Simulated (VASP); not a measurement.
Run report: AlSiCN, potential calculation (part 2 of 2)

Continued. System: AlSiCN (interface cell, 16 atoms in the cell). Method: Kohn-Sham DFT of a periodic cell, LDA, VASP PAW LDA potentials, recommended, no spin polarisation (VASP 6.6.1); cutoff 220 eV, 3×2×1 k-mesh, Gaussian smearing of 0.05 eV. 

Geometry of the input (Å; fractional positions):
```
3.1023  0.0000  0.0000
0.0000  5.0257  0.0000
0.0000  0.0000  9.8111
Al 0.0000  0.9797  0.1656
Al 0.5000  0.9893  0.4182
Al 0.5000  0.4893  0.0874
Al 0.0000  0.4797  0.3400
N  0.0000  0.6105  0.1680
N  0.5000  0.6126  0.4166
N  0.5000  0.1126  0.0890
N  0.0000  0.1105  0.3376
Si 0.0000  0.0127  0.6705
Si 0.5000  0.0043  0.9188
Si 0.5000  0.5043  0.5868
Si 0.0000  0.5127  0.8351
C  0.0000  0.6390  0.6593
C  0.5000  0.6400  0.9095
C  0.5000  0.1400  0.5960
C  0.0000  0.1390  0.8463
```

Parts of OUTCAR, continued:
```
 Free energy of the ion-electron system (eV)
  ---------------------------------------------------
  ext. energy  EPLUGINS =         0.00000000
  ---------------------------------------------------
  free energy    TOTEN  =      -129.58859181 eV

  energy without entropy =     -129.58859181  energy(sigma->0) =     -129.58859181

 E-fermi :   8.9051     XC(G=0): -11.7848

 val. band max:        8.6374753096   @ k =   0.0000   0.0000   0.0000
 cond. band min:      11.2035464303   @ k =   0.3333   0.0000   0.0000
 fundamental gap:      2.5660711207
 Fermi energy:         8.9050715527

 k-point     1 :       0.0000    0.0000    0.0000
  band No.  band energies     occupation
      1      -8.7037      2.00000
      2      -7.9251      2.00000
      3      -6.7655      2.00000
      4      -6.4233      2.00000
      5      -5.9750      2.00000
      6      -4.1739      2.00000
      7      -3.0447      2.00000
      8      -1.7017      2.00000
      9      -0.1489      2.00000
     10       0.6792      2.00000
     11       1.4184      2.00000
     12       1.4417      2.00000
     13       2.5699      2.00000
     14       3.5095      2.00000
     15       4.2926      2.00000
     16       4.3079      2.00000
     17       4.4814      2.00000
     18       5.1849      2.00000
     19       5.2477      2.00000
     20       5.3332      2.00000
     21       5.5126      2.00000
     22       5.6050      2.00000
     23       6.1793      2.00000
     24       6.5104      2.00000
     25       6.6486      2.00000
     26       6.8761      2.00000
     27       7.4042      2.00000
     28       7.4870      2.00000
     29       8.1450      2.00000
     30       8.3633      2.00000
     31       8.5023      2.00000
     32       8.6375      2.00000
     33      11.3227      0.00000
     34      12.0185      0.00000
     35      12.6886      0.00000
     36      13.0486      0.00000
     37      13.8442      0.00000
     38      14.5237      0.00000
     39      14.6652      0.00000
     40      14.8386      0.00000
     41      15.1043      0.00000
     42      15.5284      0.00000
     43      15.8752      0.00000
     44      15.9687      0.00000

 k-point     2 :       0.3333    0.0000    0.0000
  band No.  band energies     occupation
      1      -7.7511      2.00000
      2      -7.2567      2.00000
      3      -6.3935      2.00000
      4      -5.9719      2.00000
      5      -5.0793      2.00000
      6      -3.1324      2.00000
      7      -2.1734      2.00000
      8      -1.9481      2.00000
      9       0.8748      2.00000
     10       1.1243      2.00000
     11       1.6613      2.00000
     12       1.8745      2.00000
     13       2.4300      2.00000
     14       2.5251      2.00000
     15       2.6543      2.00000
     16       2.8559      2.00000
     17       3.1600      2.00000
     18       3.2578      2.00000
     19       3.7051      2.00000
     20       4.3461      2.00000
     21       4.4518      2.00000
     22       4.5837      2.00000
     23       4.7498      2.00000
     24       5.3554      2.00000
     25       5.6392      2.00000
     26       5.9177      2.00000
     27       5.9887      2.00000
     28       6.0720      2.00000
     29       6.9173      2.00000
     30       7.0478      2.00000
     31       7.7391      2.00000
     32       7.7654      2.00000
     33      11.2035      0.00000
     34      13.2794      0.00000
     35      13.2903      0.00000
     36      13.9541      0.00000
     37      13.9546      0.00000
     38      14.4153      0.00000
     39      14.8980      0.00000
     40      16.4783      0.00000
     41      16.5412      0.00000
     42      16.5931      0.00000
     43      17.0535      0.00000
     44      17.1868      0.00000

 k-point     3 :       0.0000    0.5000    0.0000
  band No.  band energies     occupation
      1      -8.0152      2.00000
      2      -8.0152      2.00000
      3      -6.8726      2.00000
      4      -6.8726      2.00000
      5      -5.3055      2.00000
      6      -5.3055      2.00000
      7      -3.3143      2.00000
      8      -3.3143      2.00000
      9       1.0956      2.00000
     10       1.0956      2.00000
     11       2.9847      2.00000
     12       2.9847      2.00000
     13       3.6183      2.00000
     14       3.6183      2.00000
     15       4.1879      2.00000
     16       4.1879      2.00000
     17       5.1085      2.00000
     18       5.1085      2.00000
     19       5.2806      2.00000
     20       5.2806      2.00000
     21       5.6011      2.00000
     22       5.6011      2.00000
     23       5.9468      2.00000
     24       5.9468      2.00000
     25       6.2510      2.00000
     26       6.2510      2.00000
     27       6.2887      2.00000
     28       6.2888      2.00000
     29       7.4370      2.00000
     30       7.4370      2.00000
     31       8.4474      2.00000
     32       8.4474      2.00000
     33      11.8058      0.00000
     34      11.8058      0.00000
     35      13.1742      0.00000
     36      13.1742      0.00000
     37      13.3843      0.00000
     38      13.3843      0.00000
     39      14.7288      0.00000
     40      14.7288      0.00000
     41      15.5171      0.00000
     42      15.5172      0.00000
     43      16.4426      0.00000
     44      16.4426      0.00000

 k-point     4 :       0.3333    0.5000    0.0000
  band No.  band energies     occupation
      1      -7.2952      2.00000
      2      -7.2952      2.00000
      3      -6.3829      2.00000
      4      -6.3829      2.00000
      5      -4.0835      2.00000
      6      -4.0835      2.00000
      7      -2.5711      2.00000
      8      -2.5711      2.00000
      9       0.9275      2.00000
     10       0.9275      2.00000
     11       1.4977      2.00000
     12       1.4977      2.00000
     13       2.1022      2.00000
     14       2.1022      2.00000
     15       2.8525      2.00000
     16       2.8525      2.00000
     17       3.0748      2.00000
     18       3.0748      2.00000
     19       5.0622      2.00000
     20       5.0622      2.00000
     21       5.4677      2.00000
     22       5.4677      2.00000
     23       5.6308      2.00000
     24       5.6308      2.00000
     25       5.8720      2.00000
     26       5.8720      2.00000
     27       6.3822      2.00000
     28       6.3822      2.00000
     29       6.8415      2.00000
     30       6.8416      2.00000
     31       7.4495      2.00000
     32       7.4495      2.00000
     33      12.7760      0.00000
     34      12.7760      0.00000
     35      12.9397      0.00000
     36      12.9397      0.00000
     37      14.2143      0.00000
     38      14.2143      0.00000
     39      14.4762      0.00000
     40      14.4762      0.00000
     41      14.6639      0.00000
     42      14.6639      0.00000
     43      16.2294      0.00000
     44      16.2294      0.00000

------------------------ aborting loop because EDIFF is reached ----------------------------------------

  FORCE on cell =-STRESS in cart. coord.  units (eV):
  Direction    XX          YY          ZZ          XY          YZ          ZX
  --------------------------------------------------------------------------------------
  -------------------------------------------------------------------------------------
  Total      -34.1074003    -43.0540854    -13.3717407      0.0000000      0.0000000      0.0000000
  in kB     -357.2413308   -450.9490200   -140.0557765      0.0000000      0.0000000      0.0000000
  external PRESSURE =    -316.0820424 kB  Pullay stress =       0.0000000 kB

 VOLUME and BASIS-vectors are now :
 -----------------------------------------------------------------------------
  energy-cutoff  :      220.00
  volume of cell :      152.97
      direct lattice vectors                 reciprocal lattice vectors
     3.102283542  0.000000000  0.000000000     0.322343199  0.000000000  0.000000000
     0.000000000  5.025699339  0.000000000     0.000000000  0.198977283  0.000000000
     0.000000000  0.000000000  9.811140845     0.000000000  0.000000000  0.101924946

 POSITION                                       TOTAL-FORCE (eV/Angst)
 -----------------------------------------------------------------------------------
      0.00000      4.92364      1.62443         0.000000     -0.032871     -0.052485
      1.55114      4.97214      4.10277         0.000000      0.005020      0.040704
      1.55114      2.45929      0.85742         0.000000      0.005020     -0.040704
      0.00000      2.41079      3.33576         0.000000     -0.032871      0.052485
      0.00000      3.06809      1.64805         0.000000     -0.010963     -0.141247
      1.55114      3.07854      4.08686         0.000000      0.089930     -0.247936
      1.55114      0.56569      0.87333         0.000000      0.089930      0.247936
      0.00000      0.55524      3.31214         0.000000     -0.010963      0.141247
      0.00000      0.06361      6.57828         0.000000     -0.008480     -0.035042
      1.55114      0.02165      9.01413         0.000000     -0.034203     -0.208281
      1.55114      2.53450      5.75720         0.000000     -0.034203      0.208281
      0.00000      2.57646      8.19305         0.000000     -0.008480      0.035042
      0.00000      3.21138      6.46800         0.000000      0.048696      0.062112
      1.55114      3.21628      8.92343         0.000000     -0.057129      0.062515
      1.55114      0.70343      5.84791         0.000000     -0.057129     -0.062515
      0.00000      0.69853      8.30333         0.000000      0.048696     -0.062112
 -----------------------------------------------------------------------------------
    total drift:                                0.000000     -0.002346     -0.000198

  FREE ENERGIE OF THE ION-ELECTRON SYSTEM (eV)
  ---------------------------------------------------
  free  energy   TOTEN  =      -129.5885918081 eV

  energy  without entropy=     -129.5885918081  energy(sigma->0) =     -129.58859181
```

CONTCAR:
```
AlSiCN
   1.00000000000000
     3.1022835424999999    0.0000000000000000    0.0000000000000000
     0.0000000000000000    5.0256993388000000    0.0000000000000000
     0.0000000000000000    0.0000000000000000    9.8111408447000006
  Al              N               Si              C
     4     4     4     4
Direct
     0.0000000000000000    0.9796933526808047    0.1655703815243399
     0.5000000000000000    0.9893424864519673    0.4181743829157440
     0.5000000000000000    0.4893424864519673    0.0873927457842569
     0.0000000000000000    0.4796933526808047    0.3399967472756558
     0.0000000000000000    0.6104807977319737    0.1679777469038513
     0.5000000000000000    0.6125603186083026    0.4165528575306894
     0.5000000000000000    0.1125603186083026    0.0890142711693116
     0.0000000000000000    0.1104807977319737    0.3375893818961444
     0.0000000000000000    0.0126567734125516    0.6704913217761828
     0.5000000000000000    0.0043077112704779    0.9187647737024278
     0.5000000000000000    0.5043077112704779    0.5868023550975749
     0.0000000000000000    0.5126567734125516    0.8350758069238182
     0.0000000000000000    0.6389922398136605    0.6592506490469603
     0.5000000000000000    0.6399663200302612    0.9095196463140951
     0.5000000000000000    0.1399663200302612    0.5960474824859077
     0.0000000000000000    0.1389922398136605    0.8463164796530407

  0.00000000E+00  0.00000000E+00  0.00000000E+00
  0.00000000E+00  0.00000000E+00  0.00000000E+00
  0.00000000E+00  0.00000000E+00  0.00000000E+00
  0.00000000E+00  0.00000000E+00  0.00000000E+00
  0.00000000E+00  0.00000000E+00  0.00000000E+00
  0.00000000E+00  0.00000000E+00  0.00000000E+00
  0.00000000E+00  0.00000000E+00  0.00000000E+00
  0.00000000E+00  0.00000000E+00  0.00000000E+00
  0.00000000E+00  0.00000000E+00  0.00000000E+00
  0.00000000E+00  0.00000000E+00  0.00000000E+00
  0.00000000E+00  0.00000000E+00  0.00000000E+00
  0.00000000E+00  0.00000000E+00  0.00000000E+00
  0.00000000E+00  0.00000000E+00  0.00000000E+00
  0.00000000E+00  0.00000000E+00  0.00000000E+00
  0.00000000E+00  0.00000000E+00  0.00000000E+00
  0.00000000E+00  0.00000000E+00  0.00000000E+00
```

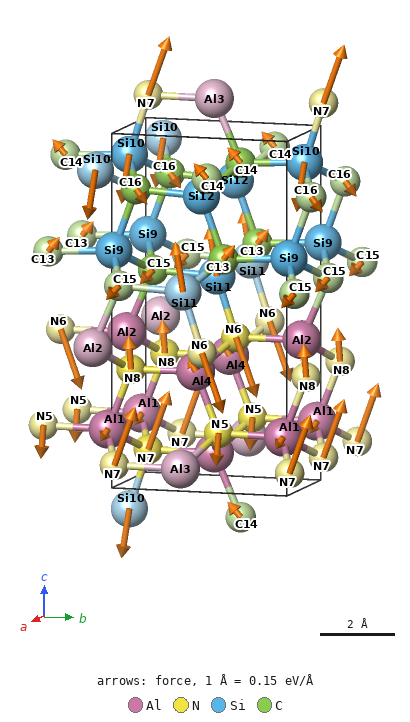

**Figure 1.** Forces on the atoms as orange arrows (ball-and-stick view of the cell of the calculation, seen slightly off an axis; neighbours outside the cell are drawn fainter; atoms are numbered from 1 in the order of the input). The largest act on N6, N7 (0.26 eV/Å); Si10, Si11 (0.21 eV/Å); N5, N8 (0.14 eV/Å); C14, C15 (0.08 eV/Å). 

Key numbers:

```csv
quantity,value
outcome,converged
electrons treated,64
free energy,−129.5886 eV
gap on the k-point mesh,2.57 eV
largest force (length of the vector),0.264 eV/Å
wall time,5.7 s (CPU time 11 s)
peak memory,0.11 GiB
```

Notes:

The mesh needn't hold the band edges, so the true gap of this method can differ. The k-point mesh may be coarse for a cell of this size, so the results may not be converged.

Hardware: 8 MPI ranks of Intel Xeon Platinum 8488C (Sapphire Rapids). The host was shared with other jobs.

Checking the settings:

A setting needs another look in the VASP run above. ENCUT = 220 eV lies below the default cutoff (ENMAX) of the N potential. An incomplete basis shows most in the stress, where it acts as a false pressure (Pulay stress), and so also in a relaxed cell. The usual choice for stresses is about 1.3 times the largest ENMAX.

The run was repeated with this line in the INCAR, all else as before:

```
ENCUT = 520
```

|  | first run | second run |
| --- | --- | --- |
| pressure (GPa) | -31.61 | 15.89 |
| gap on the k mesh (eV) | 2.57 | 2.62 |
| largest force on an atom (eV/Å) | 0.264 | 0.212 |

With the change the pressure rises by 47.50 GPa and the largest force falls by 0.052 eV/Å. As far as this setting goes, the second run's values are the better ones. The other settings and the input cell are as before, and weren't tested.

Both runs used VASP 6.6.1, the later one in a build with local bug fixes that don't change this comparison. The second took 14 s on one core of an Intel Xeon 6975P-C, on a shared host.

The calculation was launched with:

```sh
cat potpaw_LDA.64/Al/POTCAR potpaw_LDA.64/N/POTCAR potpaw_LDA.64/Si/POTCAR potpaw_LDA.64/C/POTCAR > POTCAR
mpirun -np 8 vasp_std > vasp.out
```
